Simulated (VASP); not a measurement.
## NiO: geometry relaxation (part 3 of 4)

NiO (Fm-3m, 4 atoms in the cell); Kohn-Sham DFT of a periodic cell, LDA, VASP PAW LDA potentials, recommended, spin-polarised (VASP 6.6.1); cutoff 350 eV, 6×6×6 k-mesh, Gaussian smearing of 0.02 eV, collinear spins. The structure derives from an entry of the Crystallography Open Database.

Geometry of the input (Å; fractional positions):
```
0.0000  2.0859  2.0859
2.0859  0.0000  2.0859
4.1718  2.0859  -2.0859
Ni 0.0000  0.0000  0.0000
Ni 0.5000  0.0000  0.5000
O  0.7500  0.5000  0.2500
O  1.2500  0.5000  0.7500
```

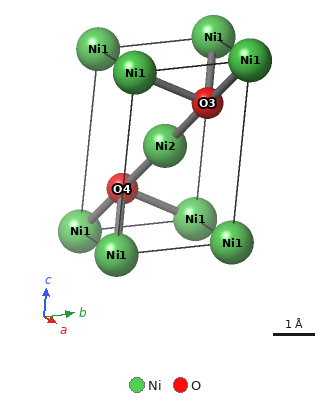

The input geometry (ball-and-stick view of the reduced cell, seen slightly off an axis; atoms are numbered from 1 in the order of the input).

Parts of OUTCAR, continued:
```
 k-point     2 :       0.1667    0.0000   -0.0000
  band No.  band energies     occupation
      1     -10.2825      1.00000
      2      -8.1881      1.00000
      3       1.8669      1.00000
      4       4.4541      1.00000
      5       4.8282      1.00000
      6       5.8189      1.00000
      7       7.0772      1.00000
      8       7.1785      1.00000
      9       9.4619      1.00000
     10      10.0575      1.00000
     11      10.3699      1.00000
     12      10.7030      1.00000
     13      10.8815      1.00000
     14      11.2026      1.00000
     15      11.5585      1.00000
     16      11.8344      1.00000
     17      13.4733      0.00000
     18      14.3049      0.00000
     19      17.9966      0.00000
     20      20.6722      0.00000

 k-point     3 :       0.3333    0.0000    0.0000
  band No.  band energies     occupation
      1      -9.1965      1.00000
      2      -8.1182      1.00000
      3       3.0301      1.00000
      4       3.3700      1.00000
      5       3.7389      1.00000
      6       5.0793      1.00000
      7       5.5925      1.00000
      8       6.0611      1.00000
      9       9.4489      1.00000
     10      10.4849      1.00000
     11      10.6096      1.00000
     12      11.1325      1.00000
     13      11.1470      1.00000
     14      11.7405      1.00000
     15      11.9887      1.00000
     16      12.0222      1.00000
     17      13.4835      0.00000
     18      13.6330      0.00000
     19      20.5480      0.00000
     20      23.1320      0.00000

 k-point     4 :       0.5000    0.0000    0.0000
  band No.  band energies     occupation
      1      -8.3168      1.00000
      2      -8.3024      1.00000
      3       2.5993      1.00000
      4       2.6545      1.00000
      5       4.3980      1.00000
      6       4.5523      1.00000
      7       5.2915      1.00000
      8       5.5425      1.00000
      9       9.5848      1.00000
     10      10.1055      1.00000
     11      10.8467      1.00000
     12      11.2351      1.00000
     13      11.5390      1.00000
     14      11.8322      1.00000
     15      12.2933      1.00000
     16      12.5335      1.00000
     17      13.2082      0.00000
     18      13.5773      0.00000
     19      22.0890      0.00000
     20      22.1394      0.00000

 k-point     5 :       0.0000    0.1667    0.0000
  band No.  band energies     occupation
      1     -10.2358      1.00000
      2      -8.2626      1.00000
      3       1.9863      1.00000
      4       4.4663      1.00000
      5       5.0219      1.00000
      6       5.9203      1.00000
      7       6.7234      1.00000
      8       6.7588      1.00000
      9       9.8385      1.00000
     10       9.8816      1.00000
     11      10.1797      1.00000
     12      10.6253      1.00000
     13      11.0859      1.00000
     14      11.5541      1.00000
     15      11.7541      1.00000
     16      11.7613      1.00000
     17      13.7469      0.00000
     18      13.7950      0.00000
     19      17.9662      0.00000
     20      20.7650      0.00000

 [... the levels of 18 k-points are left out ...]

 k-point    24 :       0.0000   -0.3333    0.1667
  band No.  band energies     occupation
      1      -8.7604      1.00000
      2      -8.5874      1.00000
      3       2.3680      1.00000
      4       2.8828      1.00000
      5       4.9804      1.00000
      6       5.1556      1.00000
      7       6.0149      1.00000
      8       6.3181      1.00000
      9       8.4658      1.00000
     10      10.5217      1.00000
     11      10.6951      1.00000
     12      10.8029      1.00000
     13      11.2944      1.00000
     14      11.6615      1.00000
     15      11.6714      1.00000
     16      12.4158      1.00000
     17      13.5676      0.00000
     18      14.3993      0.00000
     19      19.7319      0.00000
     20      21.6522      0.00000

 [... further k-points ...]

------------------------ aborting loop because EDIFF is reached ----------------------------------------

  FORCE on cell =-STRESS in cart. coord.  units (eV):
  Direction    XX          YY          ZZ          XY          YZ          ZX
  --------------------------------------------------------------------------------------
  -------------------------------------------------------------------------------------
  Total       14.1836050     14.1836050     14.1836050     -0.0994446      0.0994446      0.0994446
  in kB      838.5310855    838.5310855    838.5310855     -5.8791392      5.8791392      5.8791392
  external PRESSURE =     838.5310855 kB  Pullay stress =       0.0000000 kB

 VOLUME and BASIS-vectors are now :
 -----------------------------------------------------------------------------
  energy-cutoff  :      350.00
  volume of cell :       27.10
      direct lattice vectors                 reciprocal lattice vectors
     0.000000000  1.894272400  1.894272400    -0.131833812  0.396073367  0.131833812
     1.894272400 -0.000000000  1.894272400     0.263667625 -0.264239555  0.264239555
     3.780362440  1.886090040 -1.886090040     0.132405742  0.132405742 -0.132405742

 POSITION                                       TOTAL-FORCE (eV/Angst)
 -----------------------------------------------------------------------------------
      3.78036      1.88609     -1.88609         0.000000     -0.000000      0.000000
      1.89018      1.89018      0.00409        -0.000000      0.000000     -0.000000
      1.89223      1.89223      1.89632        -0.000000      0.000000     -0.000000
      3.78241      1.88814      0.00614         0.000000     -0.000000      0.000000
 -----------------------------------------------------------------------------------
    total drift:                                0.000000      0.000000     -0.000000

  FREE ENERGIE OF THE ION-ELECTRON SYSTEM (eV)
  ---------------------------------------------------
  free  energy   TOTEN  =       -26.2782400471 eV

  energy  without entropy=      -26.2782400471  energy(sigma->0) =      -26.27824005

--------------------------------------- Ionic step        3  -------------------------------------------

 number of electron      32.0000002 magnetization      -0.0000000

 number of electron      32.0000002 magnetization       0.0000000

------------------------ aborting loop because EDIFF is reached ----------------------------------------

  FORCE on cell =-STRESS in cart. coord.  units (eV):
  Direction    XX          YY          ZZ          XY          YZ          ZX
  --------------------------------------------------------------------------------------
  -------------------------------------------------------------------------------------
  Total       -0.3653228     -0.3653228     -0.3653228     -0.0830679      0.0830679      0.0830679
  in kB      -18.0663305    -18.0663305    -18.0663305     -4.1079632      4.1079632      4.1079632
  external PRESSURE =     -18.0663305 kB  Pullay stress =       0.0000000 kB

 VOLUME and BASIS-vectors are now :
 -----------------------------------------------------------------------------
  energy-cutoff  :      350.00
  volume of cell :       32.40
      direct lattice vectors                 reciprocal lattice vectors
     0.000000000  2.009076719  2.009076719    -0.124384412  0.373356659  0.124384412
     2.009076719 -0.000000000  2.009076719     0.248768825 -0.248972247  0.248972247
     4.014873099  2.005796379 -2.005796379     0.124587835  0.124587835 -0.124587835

 POSITION                                       TOTAL-FORCE (eV/Angst)
 -----------------------------------------------------------------------------------
      0.00000      0.00000      0.00000        -0.000000      0.000000      0.000000
      2.00744      2.00744      0.00164        -0.000000     -0.000000     -0.000000
      2.00826      2.00826      2.00990        -0.000000     -0.000000     -0.000000
      4.01569      2.00662      0.00246         0.000000      0.000000      0.000000
 -----------------------------------------------------------------------------------
    total drift:                                0.000000      0.000000     -0.000000

  FREE ENERGIE OF THE ION-ELECTRON SYSTEM (eV)
  ---------------------------------------------------
  free  energy   TOTEN  =       -27.4434628740 eV

  energy  without entropy=      -27.4434628740  energy(sigma->0) =      -27.44346287

[... ionic steps 4 to 7 ...]

--------------------------------------- Ionic step        8  -------------------------------------------

 number of electron      31.9999994 magnetization      -0.0000000

 number of electron      31.9999994 magnetization       0.0000000

------------------------ aborting loop because EDIFF is reached ----------------------------------------

  FORCE on cell =-STRESS in cart. coord.  units (eV):
  Direction    XX          YY          ZZ          XY          YZ          ZX
  --------------------------------------------------------------------------------------
  -------------------------------------------------------------------------------------
  Total       -0.0331503     -0.0331503     -0.0331503     -0.0213924      0.0213924      0.0213924
  in kB       -1.6472597     -1.6472597     -1.6472597     -1.0630035      1.0630035      1.0630035
  external PRESSURE =      -1.6472597 kB  Pullay stress =       0.0000000 kB

 VOLUME and BASIS-vectors are now :
 -----------------------------------------------------------------------------
  energy-cutoff  :      350.00
  volume of cell :       32.24
      direct lattice vectors                 reciprocal lattice vectors
    -0.000000000  2.009579847  2.009579847    -0.124122481  0.373493974  0.124122481
     2.009579847 -0.000000000  2.009579847     0.248244962 -0.249371494  0.249371494
     4.001084849  1.991505002 -1.991505002     0.125249013  0.125249013 -0.125249013

 POSITION                                       TOTAL-FORCE (eV/Angst)
 -----------------------------------------------------------------------------------
      4.00108      1.99151     -1.99151        -0.000000     -0.000000     -0.000000
      4.01012      2.00054      2.01862         0.000000     -0.000000      0.000000
      2.00506      2.00506      2.01410        -0.000000     -0.000000      0.000000
      4.00560      1.99602      0.01356         0.000000      0.000000     -0.000000
 -----------------------------------------------------------------------------------
    total drift:                                0.000000      0.000000     -0.000000

  FREE ENERGIE OF THE ION-ELECTRON SYSTEM (eV)
  ---------------------------------------------------
  free  energy   TOTEN  =       -27.4450035713 eV

  energy  without entropy=      -27.4450035713  energy(sigma->0) =      -27.44500357

--------------------------------------- Ionic step        9  -------------------------------------------

 number of electron      31.9999994 magnetization       0.0000000

 number of electron      31.9999994 magnetization      -0.0000000

------------------------ aborting loop because EDIFF is reached ----------------------------------------

  FORCE on cell =-STRESS in cart. coord.  units (eV):
  Direction    XX          YY          ZZ          XY          YZ          ZX
  --------------------------------------------------------------------------------------
  -------------------------------------------------------------------------------------
  Total       -0.0083927     -0.0083927     -0.0083927     -0.0003080      0.0003080      0.0003080
  in kB       -0.4172287     -0.4172287     -0.4172287     -0.0153124      0.0153124      0.0153124
  external PRESSURE =      -0.4172287 kB  Pullay stress =       0.0000000 kB

 VOLUME and BASIS-vectors are now :
 -----------------------------------------------------------------------------
  energy-cutoff  :      350.00
  volume of cell :       32.23
      direct lattice vectors                 reciprocal lattice vectors
    -0.000000000  2.010555160  2.010555160    -0.123982593  0.373392470  0.123982593
     2.010555160 -0.000000000  2.010555160     0.247965186 -0.249409877  0.249409877
     3.997952428  1.987397268 -1.987397268     0.125427284  0.125427284 -0.125427284

 POSITION                                       TOTAL-FORCE (eV/Angst)
 -----------------------------------------------------------------------------------
      0.00000      0.00000      0.00000        -0.000000     -0.000000      0.000000
      1.99898      1.99898      0.01158         0.000000      0.000000      0.000000
      2.00477      2.00477      2.01634        -0.000000      0.000000     -0.000000
      4.00374      1.99319      0.01737         0.000000     -0.000000     -0.000000
 -----------------------------------------------------------------------------------
    total drift:                                0.000000      0.000000     -0.000000

  FREE ENERGIE OF THE ION-ELECTRON SYSTEM (eV)
  ---------------------------------------------------
  free  energy   TOTEN  =       -27.4450547818 eV

  energy  without entropy=      -27.4450547818  energy(sigma->0) =      -27.44505478

--------------------------------------- Ionic step       10  -------------------------------------------

 number of electron      31.9999994 magnetization      -0.0000000

 number of electron      31.9999994 magnetization       0.0000000

 Free energy of the ion-electron system (eV)
  ---------------------------------------------------
  ext. energy  EPLUGINS =         0.00000000
  ---------------------------------------------------
  free energy    TOTEN  =       -27.44505490 eV

  energy without entropy =      -27.44505490  energy(sigma->0) =      -27.44505490

 E-fermi :   9.3426     XC(G=0): -13.8929

 val. band max:        9.1895367287   @ k =   0.0000  -0.1667   0.1667
 cond. band min:       9.6344722688   @ k =   0.1667   0.0000   0.3333
 fundamental gap:      0.4449355401
 Fermi energy:         9.3426144175

 spin component 1

 k-point     1 :       0.0000    0.0000    0.0000
  band No.  band energies     occupation
      1     -11.8369      1.00000
      2      -9.9700      1.00000
      3       0.1022      1.00000
      4       3.0401      1.00000
      5       3.0401      1.00000
      6       5.9543      1.00000
      7       5.9543      1.00000
      8       6.0321      1.00000
      9       6.9752      1.00000
     10       6.9752      1.00000
     11       7.0606      1.00000
     12       7.3033      1.00000
     13       7.3033      1.00000
     14       8.3000      1.00000
     15       8.3000      1.00000
     16       8.7372      1.00000
     17      11.0575      0.00000
     18      11.0575      0.00000
     19      11.9226      0.00000
     20      15.2427      0.00000
```

(Continued in part 4 of 4.)

The LDA cell relaxation behind this (4 atoms in its input) took 98 s (wall time) on one MPI rank of AMD EPYC 9R14 (Zen 4). Command: `mpirun -np 1 vasp_std > vasp.out`. The host was shared with other jobs, which can slow a run.

Follow-up:

There is a fault in the input of the VASP run above. ENCUT = 350 eV lies below the default cutoff (ENMAX) of the O potential. An incomplete basis shows most in the stress, where it acts as a false pressure (Pulay stress), and so also in a relaxed cell. The usual choice for stresses is about 1.3 times the largest ENMAX.

So the calculation was run again with this line in the INCAR, and nothing else changed:

```
ENCUT = 520
```

|  | first run | second run |
| --- | --- | --- |
| relaxed volume per atom (Å³) | 8.06 | 8.36 |
| relaxed length of the first cell vector (Å) | 2.843 | 2.883 |
| relaxed length of the third cell vector (Å) | 4.887 | 4.936 |

With the change the relaxed volume per atom grows by 0.30 Å³ (3.7 %). As far as this setting goes, the second run's values are the better ones. But the second run ends far from its input cell, whose plane waves it kept, so it should be relaxed again from there. The other settings and the input cell are as before, and weren't tested. The table's cell vectors are those of the input file, which needn't be the axes named or drawn above.

Both runs used VASP 6.6.1, the later one in a build with local bug fixes that don't change this comparison. The second took 112 s on one core of an Intel Xeon 6975P-C, on a shared host.
